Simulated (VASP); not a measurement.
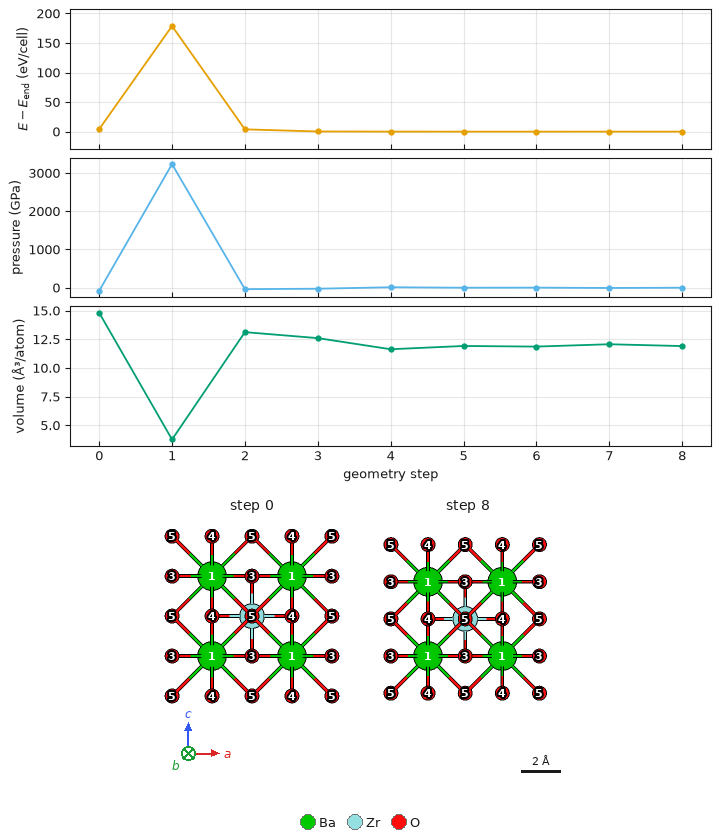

First and last geometry of a relaxation of crystalline BaZrO$_{3}$ (a generated structure, set up in Pm-3m), with the history of the run. A ball-and-stick model of the cell of the calculation, seen along the b axis.

The run lets cell and atoms move.

Theory: VASP 6.6.1, Kohn-Sham DFT of a periodic cell, PBE, VASP PAW PBE potentials, recommended.

The input:
```
ALGO     = Fast           # electronic algorithm
EDIFF    = 1E-6           # SCF threshold, eV
EDIFFG   = -0.005         # ionic threshold
ENCUT    = 230            # plane-wave cutoff, eV
GGA      = PE             # functional
IBRION   = 2              # ionic algorithm
ISIF     = 3              # what is computed and relaxed
ISMEAR   = 0              # smearing method
KPAR     = 2            
LASPH    = True           # aspherical terms in the spheres
LCHARG   = False          # write CHGCAR
LREAL    = False          # projectors in reciprocal space
LWAVE    = False          # write WAVECAR
NELM     = 120            # most SCF steps
NSW      = 60             # ionic steps
PREC     = Accurate       # precision mode
SIGMA    = 0.02           # smearing width, eV
```

Run as
```bash
cat potpaw_PBE.64/Ba_sv/POTCAR potpaw_PBE.64/Zr_sv/POTCAR potpaw_PBE.64/O/POTCAR > POTCAR
mpirun -np 2 vasp_std > vasp.out
```

Q: Read the history and describe the run.

A: It converged. Over 8 geometry steps the energy falls by 4.237 eV per cell of the calculation. All forces vanish by symmetry, so only the cell relaxes. Pressure: −82.15 GPa at the start and −0.03 GPa at the end. The atoms keep their places relative to the cell (all moves are under 0.005 Å). The volume changes by −19.6 %, with a = b = c 4.200 → 3.905 Å (−7.0 %). Among the contacts that change: Ba–Zr 3.637 → 3.382 Å, Ba–O 2.970 → 2.761 Å, O–Zr 2.100 → 1.953 Å. The space group stays Pm-3m (No. 221). At step 1 the optimiser overshot: the energy rose above the start, and later steps came back. The volume changes by over a tenth within one run on a fixed set of plane waves, so the end point should be relaxed again from the new cell.

Time and hardware: the PBE cell relaxation behind this (5 atoms in its input) took 4.4 min (wall time) on 2 MPI ranks of Intel Xeon Platinum 8375C (Ice Lake). The host was shared with other jobs, which can slow a run.

A second look at the settings:

There is a fault in the input of the VASP run above. ENCUT = 230 eV lies below the default cutoff (ENMAX) of the O potential. An incomplete basis shows most in the stress, where it acts as a false pressure (Pulay stress), and so also in a relaxed cell. The usual choice for stresses is about 1.3 times the largest ENMAX.

So the calculation was run again with this line in the INCAR, all else as before:

```
ENCUT = 520
```

|  | first run | second run |
| --- | --- | --- |
| relaxed volume per atom (Å³) | 11.91 | 15.20 |
| relaxed length of the first cell vector (Å) | 3.905 | 4.236 |
| gap on the k mesh (eV) | 3.38 | 3.12 |

With the change the relaxed volume per atom grows by 3.29 Å³ (28 %) and the gap falls by 0.26 eV. As far as this setting goes, the second run's values are the better ones. The other settings and the input cell are as before, and weren't tested.

Both runs used VASP 6.6.1, the later one in a build with local bug fixes that don't change this comparison. The second took 134 s on one core of an Intel Xeon 6975P-C, on a shared host.
